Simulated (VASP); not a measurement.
**Al: workfunction calculation (part 2 of 2)**

Continued. System: Al (slab, 9 atoms in the cell). Method: Kohn-Sham DFT of a periodic cell, r2SCAN, VASP PAW PBE potentials, recommended, no spin polarisation (VASP 6.6.1); cutoff 520 eV, 16×16×1 k-mesh, methfessel-paxton of 0.1 eV. 

Geometry of the input (Å; fractional positions):
```
2.8567  0.0000  0.0000
1.4284  2.4740  0.0000
0.0000  0.0000  33.6600
Al 0.3333  0.3333  0.2227
Al 0.6667  0.6667  0.2924
Al 0.0000  0.0000  0.3613
Al 0.3333  0.3333  0.4307
Al 0.6667  0.6667  0.5000
Al 0.0000  0.0000  0.5693
Al 0.3333  0.3333  0.6387
Al 0.6667  0.6667  0.7076
Al 0.0000  0.0000  0.7773
```

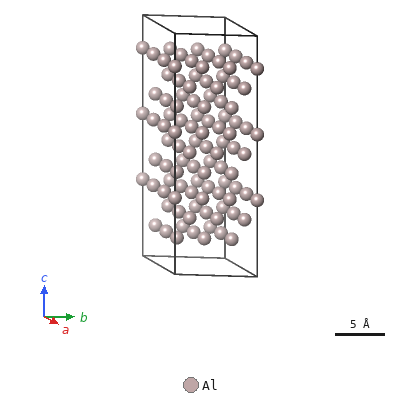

The structure as given in the input (spheres-only view of the 3 × 3 repeat of the cell, with the vacuum cut short, seen slightly off an axis).

### Parts of OUTCAR, continued
```
   LEPSILON=     F    determine dielectric tensor
   LRPA    =     F    only Hartree local field effects (RPA)
 non-spin polarized calculation
 Methfessel and Paxton  Order N= 1 SIGMA  =   0.10
  energy-cutoff  :      520.00
  volume of cell :      237.89
 maximum number of plane-waves:      6446
 NGX is ok and might be reduce to    24
   NGX = 11   NGY = 11   NGZ =125

 number of electron      27.0000000 magnetization

 Free energy of the ion-electron system (eV)
  ---------------------------------------------------
  ext. energy  EPLUGINS =         0.00000000
  ---------------------------------------------------
  free energy    TOTEN  =       -59.79219555 eV

  energy without entropy =      -59.79410012  energy(sigma->0) =      -59.79283041

 E-fermi :   3.5028     XC(G=0):  -7.3023

 val. band max:        3.4584016821   @ k =   0.2500   0.1250   0.0000
 cond. band min:       3.5390414483   @ k =   0.2500   0.0625   0.0000
 fundamental gap:      0.0806397662
 Fermi energy:         3.5027556287

 k-point     1 :       0.0000    0.0000    0.0000
  band No.  band energies     occupation
      1      -8.2727      2.00000
      2      -8.0207      2.00000
      3      -7.6078      2.00000
      4      -7.0278      2.00000
      5      -6.3169      2.00000
      6      -5.4691      2.00000
      7      -4.4556      2.00000
      8      -3.2958      2.00000
      9      -1.9425      2.00000
     10      -0.8335      2.00000
     11       0.7863      2.00000
     12       2.3751      2.00000
     13       3.9919     -0.00000
     14       5.5619      0.00000
     15       6.8631      0.00000
     16       7.7572      0.00000
     17       7.8821      0.00000
     18       9.3266      0.00000

 k-point     2 :       0.0625   -0.0000    0.0000
  band No.  band energies     occupation
      1      -8.1723      2.00000
      2      -7.9204      2.00000
      3      -7.5078      2.00000
      4      -6.9281      2.00000
      5      -6.2177      2.00000
      6      -5.3703      2.00000
      7      -4.3575      2.00000
      8      -3.1983      2.00000
      9      -1.8451      2.00000
     10      -0.7389      2.00000
     11       0.8804      2.00000
     12       2.4678      2.00000
     13       4.0826     -0.00000
     14       5.6507      0.00000
     15       6.9530      0.00000
     16       7.8484      0.00000
     17       7.9735      0.00000
     18       9.4130      0.00000

 k-point     3 :       0.1250   -0.0000    0.0000
  band No.  band energies     occupation
      1      -7.8716      2.00000
      2      -7.6201      2.00000
      3      -7.2082      2.00000
      4      -6.6295      2.00000
      5      -5.9203      2.00000
      6      -5.0745      2.00000
      7      -4.0635      2.00000
      8      -2.9063      2.00000
      9      -1.5535      2.00000
     10      -0.4555      2.00000
     11       1.1617      2.00000
     12       2.7437      2.00000
     13       4.3511     -0.00000
     14       5.9104      0.00000
     15       7.2140      0.00000
     16       8.1129      0.00000
     17       8.2414      0.00000
     18       9.6144      0.00000

 k-point     4 :       0.1875   -0.0000    0.0000
  band No.  band energies     occupation
      1      -7.3716      2.00000
      2      -7.1209      2.00000
      3      -6.7102      2.00000
      4      -6.1332      2.00000
      5      -5.4262      2.00000
      6      -4.5831      2.00000
      7      -3.5752      2.00000
      8      -2.4217      2.00000
      9      -1.0710      2.00000
     10       0.0157      2.00000
     11       1.6255      2.00000
     12       3.1936      2.00011
     13       4.7756     -0.00000
     14       6.2830      0.00000
     15       7.4911      0.00000
     16       8.1704      0.00000
     17       8.2640      0.00000
     18       8.6057      0.00000

 k-point     5 :       0.2500   -0.0000    0.0000
  band No.  band energies     occupation
      1      -6.6747      2.00000
      2      -6.4250      2.00000
      3      -6.0160      2.00000
      4      -5.4414      2.00000
      5      -4.7375      2.00000
      6      -3.8984      2.00000
      7      -2.8954      2.00000
      8      -1.7481      2.00000
      9      -0.4045      2.00000
     10       0.6714      2.00000
     11       2.2546      2.00000
     12       3.7622     -0.00151
     13       5.0726     -0.00000
     14       5.7467      0.00000
     15       6.1940      0.00000
     16       6.3279      0.00000
     17       6.8697      0.00000
     18       7.1950      0.00000

 [... the levels of 18 k-points are left out ...]

 k-point    24 :       0.4375    0.1875    0.0000
  band No.  band energies     occupation
      1      -4.6041      2.00000
      2      -4.3578      2.00000
      3      -3.9544      2.00000
      4      -3.3877      2.00000
      5      -2.6949      2.00000
      6      -1.8711      2.00000
      7      -0.8899      2.00000
      8       0.2222      2.00000
      9       1.4728      2.00000
     10       2.5029      2.00000
     11       2.9751      2.00000
     12       3.2617      2.00343
     13       3.6986     -0.01826
     14       4.1653     -0.00000
     15       4.2951     -0.00000
     16       4.5025     -0.00000
     17       4.8387     -0.00000
     18       4.9648     -0.00000

 [... further k-points ...]

------------------------ aborting loop because EDIFF is reached ----------------------------------------

  FORCE on cell =-STRESS in cart. coord.  units (eV):
  Direction    XX          YY          ZZ          XY          YZ          ZX
  --------------------------------------------------------------------------------------
  -------------------------------------------------------------------------------------
  Total       -4.2731136     -4.2731136     -2.3204635      0.0000000      0.0000000      0.0000000
  in kB      -28.7791559    -28.7791558    -15.6281782      0.0000000      0.0000000      0.0000000
  external PRESSURE =     -24.3954966 kB  Pullay stress =       0.0000000 kB

 VOLUME and BASIS-vectors are now :
 -----------------------------------------------------------------------------
  energy-cutoff  :      520.00
  volume of cell :      237.89
      direct lattice vectors                 reciprocal lattice vectors
     2.856711400  0.000000000  0.000000000     0.350052861 -0.202103114  0.000000000
     1.428355700  2.473984640  0.000000000     0.000000000  0.404206228  0.000000000
     0.000000000  0.000000000 33.659960700     0.000000000  0.000000000  0.029708888

 POSITION                                       TOTAL-FORCE (eV/Angst)
 -----------------------------------------------------------------------------------
      1.42836      0.82466      7.49440         0.000000     -0.000000      0.120299
      2.85671      1.64932      9.84071         0.000000      0.000000     -0.000972
      0.00000      0.00000     12.16070        -0.000000     -0.000000      0.013689
      1.42836      0.82466     14.49751         0.000000      0.000000     -0.007983
      2.85671      1.64932     16.82998        -0.000000      0.000000     -0.000000
      0.00000      0.00000     19.16245        -0.000000     -0.000000      0.007983
      1.42836      0.82466     21.49926         0.000000      0.000000     -0.013689
      2.85671      1.64932     23.81926        -0.000000     -0.000000      0.000972
      0.00000      0.00000     26.16556        -0.000000      0.000000     -0.120299
 -----------------------------------------------------------------------------------
    total drift:                               -0.000000     -0.000000      0.000001

  FREE ENERGIE OF THE ION-ELECTRON SYSTEM (eV)
  ---------------------------------------------------
  free  energy   TOTEN  =       -59.7921955484 eV

  energy  without entropy=      -59.7941001223  energy(sigma->0) =      -59.79283041
```

### CONTCAR
```
Al
   1.00000000000000
     2.8567114000000000    0.0000000000000000    0.0000000000000000
     1.4283557000000000    2.4739846399999998    0.0000000000000000
     0.0000000000000000    0.0000000000000000   33.6599606999999992
  Al
     9
Direct
     0.3333333300000021    0.3333333300000021    0.2226502454119128
     0.6666666699999979    0.6666666699999979    0.2923564073840268
     0.0000000000000000    0.0000000000000000    0.3612809356941966
     0.3333333300000021    0.3333333300000021    0.4307048301480378
     0.6666666699999979    0.6666666699999979    0.5000000000000000
     0.0000000000000000    0.0000000000000000    0.5692951698519622
     0.3333333300000021    0.3333333300000021    0.6387190643058034
     0.6666666699999979    0.6666666699999979    0.7076435926159732
     0.0000000000000000    0.0000000000000000    0.7773497545880872

  0.00000000E+00  0.00000000E+00  0.00000000E+00
  0.00000000E+00  0.00000000E+00  0.00000000E+00
  0.00000000E+00  0.00000000E+00  0.00000000E+00
  0.00000000E+00  0.00000000E+00  0.00000000E+00
  0.00000000E+00  0.00000000E+00  0.00000000E+00
  0.00000000E+00  0.00000000E+00  0.00000000E+00
  0.00000000E+00  0.00000000E+00  0.00000000E+00
  0.00000000E+00  0.00000000E+00  0.00000000E+00
  0.00000000E+00  0.00000000E+00  0.00000000E+00
```

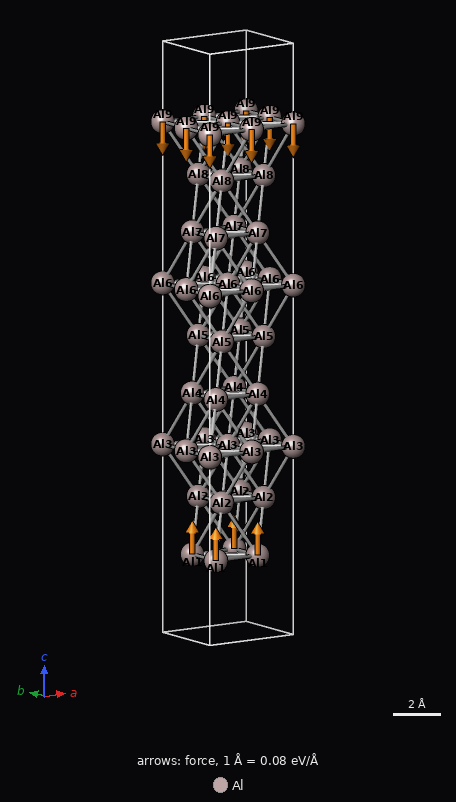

Forces on the atoms as orange arrows (ball-and-stick view of the 2 × 2 repeat of the cell, with the vacuum cut short, seen slightly off an axis; atoms are numbered from 1 in the order of the input); the smallest are left out. The largest act on Al1, Al9 (0.12 eV/Å). The geometry is not a stationary point of this energy.

### Results in brief

| quantity | value |
| --- | --- |
| outcome | converged |
| electrons treated | 27 |
| free energy | −59.7922 eV |
| Fermi energy of the self-consistent step | 3.503 eV |
| gap on the k-point mesh | none (metallic) |
| largest force (length of the vector) | 0.120 eV/Å |
| wall time | 12 min (CPU time 24 min) |
| peak memory | 0.42 GiB |

Hardware used: 2 MPI ranks of Intel Xeon 6975P-C (Granite Rapids). The host was shared with other jobs.

Follow-up:

There is a warning in the output of the VASP run above:

```
Your highest band is occupied at some k-points! Unless you are
performing a calculation for an insulator or semiconductor, without
unoccupied bands, you have included TOO FEW BANDS!! Please increase
the parameter NBANDS in file INCAR to ensure that the highest band
is unoccupied at all k-points. It is always recommended to include
a few unoccupied bands to accelerate the convergence of
molecular-dynamics runs (even for insulators or semiconductors),
since the presence of unoccupied bands improves wavefunction
prediction and helps to suppress 'band-crossings'.
```

With 18 bands the highest one wasn't always empty. A run without an empty band can't tell whether further states should be occupied, and if they should, its results are off.

So the calculation was run again with this line in the INCAR, all else as before:

```
NBANDS = 26
```

The warning no longer appears.

|  | first run | second run |
| --- | --- | --- |
| energy per atom, σ → 0 (eV) | -6.6436 | -6.6437 |
| pressure (GPa) | -2.44 | -2.44 |
| largest force on an atom (eV/Å) | 0.120 | 0.122 |

Here the values hardly move, which could only be known by checking.

Both runs used VASP 6.6.1, the later one in a build with local bug fixes. The second took 38 min on one core of an Intel Xeon Platinum 8375C, on a shared host.

The run was launched with:

```sh
cat potpaw_PBE.64/Al/POTCAR > POTCAR
mpirun -np 2 vasp_std > vasp.out
```
